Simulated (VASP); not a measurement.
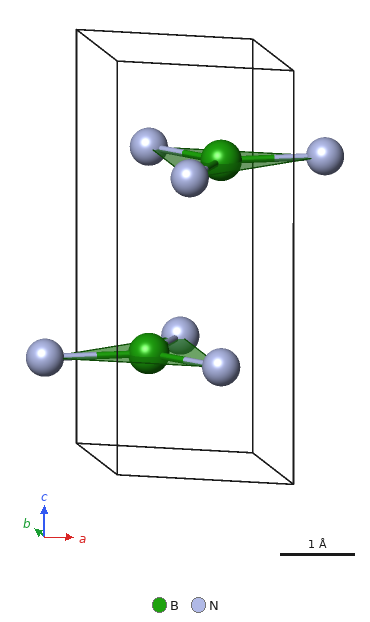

The starting structure (polyhedral view of the cell of the calculation, seen slightly off an axis; polyhedra are completed across the faces of the cell).

## BN: geometry relaxation (part 1 of 2)

- system: BN (4 atoms in the cell)
- method: Kohn-Sham DFT of a periodic cell, LDA, VASP PAW LDA potentials, recommended, no spin polarisation (VASP 6.6.1)

The structure derives from an entry of the Crystallography Open Database.

## INCAR
```
  ALGO = Normal
  EDIFF = 1E-7
  EDIFFG = -0.002
  ENCUT = 350
  GGA = CA
  IBRION = 2
  ISIF = 4
  ISMEAR = 0
  LASPH = True
  LCHARG = False
  LREAL = False
  LWAVE = False
  NELM = 60
  NSW = 80
  PREC = Accurate
  SIGMA = 0.02
```

## KPOINTS
```
k-points
0
Gamma
  9 9 4
```

## POSCAR
```
BN                                      
1.0
    2.5206983587      0.0000000000     -0.0000000000
   -1.2603491794      2.1829888093     -0.0000000000
    0.0000000000      0.0000000000      5.7428895185
  B               N             
     2     2
Direct
     0.3333333300000021    0.6666666699999979    0.2500000000000000
     0.6666666699999979    0.3333333300000021    0.7500000000000000
     0.3333333300000021    0.6666666699999979    0.7500000000000000
     0.6666666699999979    0.3333333300000021    0.2500000000000000
```

Launch command:
```bash
cat potpaw_LDA.64/B/POTCAR potpaw_LDA.64/N/POTCAR > POTCAR
mpirun -np 1 vasp_std > vasp.out
```

## OSZICAR
```
N       E                     dE             d eps       ncg     rms          rms(c)
DAV:   1     0.301673551195E+02    0.30167E+02   -0.69672E+03   880   0.919E+02
DAV:   2    -0.393699592278E+02   -0.69537E+02   -0.62842E+02  1216   0.203E+02
DAV:   3    -0.418896824333E+02   -0.25197E+01   -0.25072E+01  1104   0.400E+01
DAV:   4    -0.419083362077E+02   -0.18654E-01   -0.18643E-01  1028   0.371E+00
DAV:   5    -0.419086045732E+02   -0.26837E-03   -0.26817E-03  1092   0.403E-01    0.107E+01
DAV:   6    -0.388697722663E+02    0.30388E+01   -0.76066E+00   920   0.220E+01    0.504E+00
DAV:   7    -0.385564735566E+02    0.31330E+00   -0.41825E-01  1072   0.515E+00    0.303E+00
DAV:   8    -0.384620042286E+02    0.94469E-01   -0.24791E-01   996   0.380E+00    0.332E-01
DAV:   9    -0.384592104001E+02    0.27938E-02   -0.87296E-03  1044   0.795E-01    0.160E-01
DAV:  10    -0.384591443470E+02    0.66053E-04   -0.35511E-04  1040   0.180E-01    0.240E-02
DAV:  11    -0.384591481393E+02   -0.37924E-05   -0.46500E-05  1068   0.569E-02    0.175E-02
DAV:  12    -0.384591457758E+02    0.23635E-05   -0.11359E-05   992   0.275E-02    0.129E-03
DAV:  13    -0.384591458229E+02   -0.47092E-07   -0.31259E-07  1036   0.458E-03
   1 F= -.38459146E+02 E0= -.38459146E+02  d E =-.384591E+02
       N       E                     dE             d eps       ncg     rms          rms(c)
DAV:   1    -0.386545672990E+02   -0.19542E+00   -0.69866E+00   876   0.235E+01    0.169E+00
DAV:   2    -0.385463335912E+02    0.10823E+00   -0.11218E-01  1048   0.276E+00    0.947E-01
DAV:   3    -0.385000882782E+02    0.46245E-01   -0.10330E-01  1060   0.245E+00    0.202E-01
DAV:   4    -0.384995647436E+02    0.52353E-03   -0.51622E-03  1020   0.620E-01    0.768E-02
DAV:   5    -0.384994133052E+02    0.15144E-03   -0.15202E-03  1012   0.315E-01    0.558E-02
DAV:   6    -0.384993505574E+02    0.62748E-04   -0.21662E-04  1012   0.126E-01    0.456E-03
DAV:   7    -0.384993513688E+02   -0.81138E-06   -0.39887E-06  1036   0.170E-02    0.285E-03
DAV:   8    -0.384993515305E+02   -0.16165E-06   -0.64645E-07  1012   0.673E-03    0.228E-03
DAV:   9    -0.384993514544E+02    0.76022E-07   -0.23677E-07   740   0.401E-03
   2 F= -.38499351E+02 E0= -.38499351E+02  d E =-.402056E-01
       N       E                     dE             d eps       ncg     rms          rms(c)
DAV:   1    -0.385072392608E+02   -0.78877E-02   -0.25282E-01   884   0.451E+00    0.323E-01
DAV:   2    -0.385034046891E+02    0.38346E-02   -0.42699E-03  1052   0.537E-01    0.181E-01
DAV:   3    -0.385017761121E+02    0.16286E-02   -0.33193E-03  1056   0.440E-01    0.356E-02
DAV:   4    -0.385017561869E+02    0.19925E-04   -0.10177E-04  1040   0.890E-02    0.103E-02
DAV:   5    -0.385017548255E+02    0.13614E-05   -0.21542E-05  1028   0.372E-02    0.820E-03
DAV:   6    -0.385017532718E+02    0.15537E-05   -0.44839E-06   996   0.176E-02    0.111E-03
DAV:   7    -0.385017532320E+02    0.39742E-07   -0.18074E-07   816   0.357E-03
   3 F= -.38501753E+02 E0= -.38501753E+02  d E =-.426074E-01
```

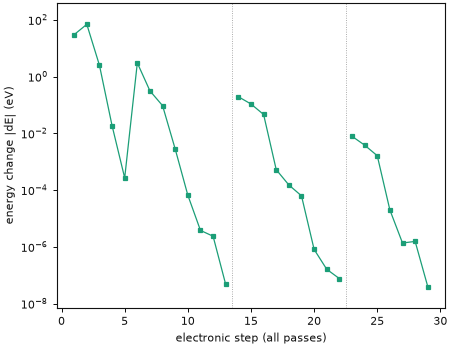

Convergence of the self-consistent field: energy change |dE| against the electronic step. Each stretch between dotted lines is the SCF of one geometry step of a relaxation. The 3 ionic steps take 7 to 13 electronic steps each. The density is held fixed in the first few steps, and dE rises again when its update begins.

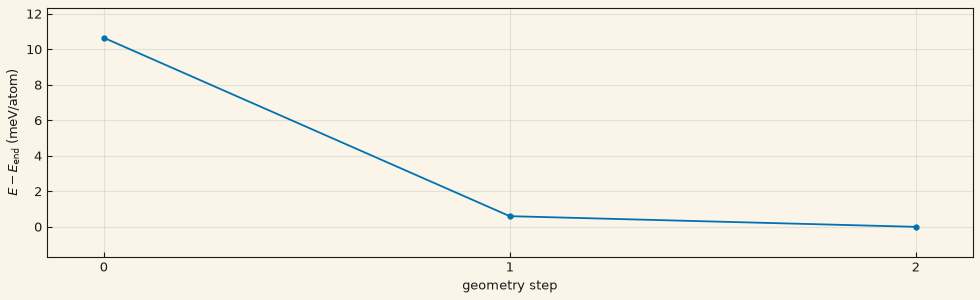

Progress of the relaxation, step by step (steps are counted from 0).

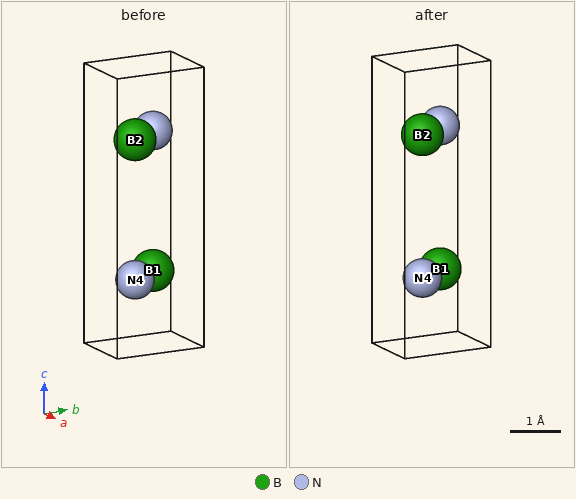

Before (left) and after (right) the relaxation, at one scale (ball-and-stick view of the cell of the calculation, seen slightly off an axis). The atoms keep their places relative to the cell (all moves are under 0.005 Å). The drawn cell changes at constant volume: a = b 2.521 → 2.491 Å (−1.2 %), c 5.743 → 5.878 Å (+2.4 %). Distances before and after: B1–N4 1.455 → 1.438 Å. The space group stays P6_3/mmc (No. 194). After 2 geometry steps the energy has fallen by 10.7 meV per atom. All forces vanish by symmetry, so only the cell relaxes. (Atoms are counted from 1 in the order of the input.)

## Parts of OUTCAR
```
EDIFF = 1E-7
   EDIFFG = -0.002
   ENCUT = 350
   GGA = CA
   IBRION = 2
   ISIF = 4
   ISMEAR = 0
   LASPH = True
   LREAL = False
   NELM = 60
   NSW = 80
   PREC = Accurate

 ion  position               nearest neighbor table
   1  0.333  0.667  0.250-   4 1.46   4 1.46   4 1.46
   2  0.667  0.333  0.750-   3 1.46   3 1.46   3 1.46
   3  0.333  0.667  0.750-   2 1.46   2 1.46   2 1.46
   4  0.667  0.333  0.250-   1 1.46   1 1.46   1 1.46

  LATTYP: Found a hexagonal cell.
 ALAT       =     2.5206983587
 C/A-ratio  =     2.2782930368

  Lattice vectors:

 A1 = (   2.5206983587,   0.0000000000,   0.0000000000)
 A2 = (  -1.2603491794,   2.1829888093,   0.0000000000)
 A3 = (   0.0000000000,   0.0000000000,   5.7428895185)

Analysis of symmetry for initial positions (statically):
=====================================================================
 Subroutine PRICEL returns:
 Original cell was already a primitive cell.

 Routine SETGRP: Setting up the symmetry group for a
 hexagonal supercell.

 Subroutine GETGRP returns: Found 24 space group operations
 (whereof 12 operations were pure point group operations)
 out of a pool of 24 trial point group operations.

The static configuration has the point symmetry D_3d.
 The point group associated with its full space group is D_6h.

Analysis of symmetry for dynamics (positions and initial velocities):
=====================================================================
 Subroutine PRICEL returns:
 Original cell was already a primitive cell.

 Routine SETGRP: Setting up the symmetry group for a
 hexagonal supercell.

 Subroutine GETGRP returns: Found 24 space group operations
 (whereof 12 operations were pure point group operations)
 out of a pool of 24 trial point group operations.

The dynamic configuration has the point symmetry D_3d.
 The point group associated with its full space group is D_6h.

 Subroutine INISYM returns: Found 24 space group operations
 (whereof 12 operations are pure point group operations),
 and found     1 'primitive' translations

----------------------------------------------------------------------------------------

                                     Primitive cell

  volume of cell :      31.6011

  direct lattice vectors                    reciprocal lattice vectors
     2.520698359  0.000000000  0.000000000     0.396715456  0.229043776  0.000000000
    -1.260349179  2.182988809  0.000000000     0.000000000  0.458087552  0.000000000
     0.000000000  0.000000000  5.742889519     0.000000000  0.000000000  0.174128372

  length of vectors
     2.520698359  2.520698355  5.742889519     0.458087551  0.458087552  0.174128372

  position of ions in fractional coordinates (direct lattice)
     0.333333330  0.666666670  0.250000000
     0.666666670  0.333333330  0.750000000
     0.333333330  0.666666670  0.750000000
     0.666666670  0.333333330  0.250000000

  ion indices of the primitive-cell ions
   primitive index   ion index
                 1           1
                 2           2
                 3           3
                 4           4

----------------------------------------------------------------------------------------

 KPOINTS: k-points

Automatic generation of k-mesh.
 Grid dimensions read from file:
 generate k-points for:    9    9    4

 Generating k-lattice:

  Cartesian coordinates                     Fractional coordinates (reciprocal lattice)
     0.044079495  0.025449308  0.000000000     0.111111111 -0.000000000  0.000000000
     0.000000000  0.050898617  0.000000000     0.000000000  0.111111111  0.000000000
     0.000000000  0.000000000  0.043532093     0.000000000  0.000000000  0.250000000

  Length of vectors
     0.050898617  0.050898617  0.043532093

  Shift w.r.t. Gamma in fractional coordinates (k-lattice)
     0.000000000  0.000000000  0.000000000

 Subroutine IBZKPT returns following result:
 ===========================================

 Found     36 irreducible k-points:

 Following reciprocal coordinates:
            Coordinates               Weight
  0.000000  0.000000  0.000000      1.000000
  0.111111 -0.000000  0.000000      6.000000
  0.222222 -0.000000  0.000000      6.000000
  0.333333 -0.000000  0.000000      6.000000
  0.444444 -0.000000  0.000000      6.000000
  0.111111  0.111111  0.000000      6.000000
  0.222222  0.111111  0.000000     12.000000
  0.333333  0.111111  0.000000     12.000000
  0.444444  0.111111  0.000000      6.000000
  0.222222  0.222222  0.000000      6.000000
  0.333333  0.222222  0.000000     12.000000
  0.333333  0.333333  0.000000      2.000000
  0.000000  0.000000  0.250000      2.000000
  0.111111 -0.000000  0.250000     12.000000
  0.222222 -0.000000  0.250000     12.000000
  0.333333 -0.000000  0.250000     12.000000
  0.444444 -0.000000  0.250000     12.000000
  0.111111  0.111111  0.250000     12.000000
  0.222222  0.111111  0.250000     24.000000
  0.333333  0.111111  0.250000     24.000000
  0.444444  0.111111  0.250000     12.000000
  0.222222  0.222222  0.250000     12.000000
  0.333333  0.222222  0.250000     24.000000
  0.333333  0.333333  0.250000      4.000000
 [... further k-points ...]
   k-points           NKPTS =     36   k-points in BZ     NKDIM =     36   number of bands    NBANDS=     12
   number of dos      NEDOS =    301   number of ions     NIONS =      4
   total plane-waves  NPLWV =   9216
   dimension x,y,z NGX =    16 NGY =   16 NGZ =   36
   dimension x,y,z NGXF=    32 NGYF=   32 NGZF=   72
   ions per type =               2   2
   NGX,Y,Z   is equivalent  to a cutoff of  10.55, 10.55, 10.42 a.u.
   NGXF,Y,Z  is equivalent  to a cutoff of  21.10, 21.10, 20.84 a.u.
 SYSTEM =  unknown system
   PREC   = accura    normal or accurate (medium, high low for compatibility)
   ISTART =      0    job   : 0-new  1-cont  2-samecut
   ICHARG =      2    charge: 1-file 2-atom 10-const
   ISPIN  =      1    spin polarized calculation?
   LNONCOLLINEAR =      F non collinear calculations
   LSORBIT =      F    spin-orbit coupling
   LASPH  =      T    aspherical Exc in radial PAW
   ENCUT  =  350.0 eV  25.72 Ry    5.07 a.u.   3.85  3.85  8.76*2*pi/ulx,y,z
   NELM   =     60;   NELMIN=  2; NELMDL= -5     # of ELM steps
   EDIFF  = 0.1E-06   stopping-criterion for ELM
   LREAL  =      F    real-space projection
   EDIFFG = -.2E-02   stopping-criterion for IOM
   NSW    =     80    number of steps for IOM
   IBRION =      2    ionic relax: 0-MD 1-quasi-New 2-CG
   NFREE  =      1    steps in history (QN), initial steepest desc. (CG)
   ISIF   =      4    stress and relaxation
   ISYM   =      2    0-nonsym 1-usesym 2-fastsym
   POTIM  = 0.5000    time-step for ionic-motion
   TEBEG  =    0.0;   TEEND  =   0.0 temperature during run
   PSTRESS=    0.0 pullay stress
   NELECT =      16.0000    total number of electrons
   NUPDOWN=      -1.0000    fix difference up-down
   EMIN   =  10.00;   EMAX   =-10.00  energy-range for DOS
   EFERMI =   0.00;   METHOD = LEGACY
   ISMEAR =     0;   SIGMA  =   0.02  broadening in eV -4-tet -1-fermi 0-gaus
   EFERMI_NEDOS =   21; number of points for ismear=-14 and -15
   IALGO  =     38    algorithm
   IMIX   =      4    mixing-type and parameters
     AMIX     =   0.40;   BMIX     =  1.00
     AMIX_MAG =   1.60;   BMIX_MAG =  1.00
  volume/ion in A,a.u.               =       7.90        53.31
  Fermi-wavevector in a.u.,A,eV,Ry     =   1.304810  2.465733 23.164308  1.702529
  Thomas-Fermi vector in A             =   2.435721
   LORBIT       =      0    0 simple, 1 ext, 2 COOP (PROOUT), +10 PAW based schemes
   GGA     = CA    functional components
   LHFCALC =     F    Hartree Fock is set to
   AEXX    =    0.0000 exact exchange contribution
   IVDW    =     0    specifies the selected vdW correction
   LEPSILON=     F    determine dielectric tensor
   LRPA    =     F    only Hartree local field effects (RPA)
 conjugate gradient relaxation of ions
 non-spin polarized calculation
 Gauss-broadening in eV      SIGMA  =   0.02
  energy-cutoff  :      350.00
  volume of cell :       31.60
 maximum number of plane-waves:       483
 NGX is ok and might be reduce to    16
   NGX =  7   NGY =  7   NGZ = 17
```

The LDA cell relaxation behind this (4 atoms in its input) took 5.6 s of wall time on one MPI rank of Intel Xeon 6975P-C (Granite Rapids). The host was shared, so the time is rough.

Checking the settings:

A setting needs another look in the VASP run above. ENCUT = 350 eV lies below the default cutoff (ENMAX) of the N potential. An incomplete basis shows most in the stress, where it acts as a false pressure (Pulay stress), and so also in a relaxed cell. The usual choice for stresses is about 1.3 times the largest ENMAX.

So the calculation was run again with this line in the INCAR, and nothing else changed:

```
ENCUT = 520
```

|  | first run | second run |
| --- | --- | --- |
| volume per atom, which ISIF = 4 holds fixed (Å³) | 7.90 | 7.90 |
| relaxed length of the first cell vector (Å) | 2.491 | 2.483 |
| relaxed length of the third cell vector (Å) | 5.878 | 5.919 |
| gap on the k mesh (eV) | 4.03 | 4.08 |

With the change the third cell vector grows by 0.041 Å (0.7 %) and the gap rises by 0.05 eV. As far as this setting goes, the second run's values are the better ones. But the second run ends far from its input cell, whose plane waves it kept, so it should be relaxed again from there. The other settings and the input cell are as before, and weren't tested. The table's cell vectors are those of the input file, which needn't be the axes named or drawn above.

Both runs used VASP 6.6.1, the later one in a build with local bug fixes that don't change this comparison. The second took 11 s on one core of an Intel Xeon 6975P-C, on a shared host.
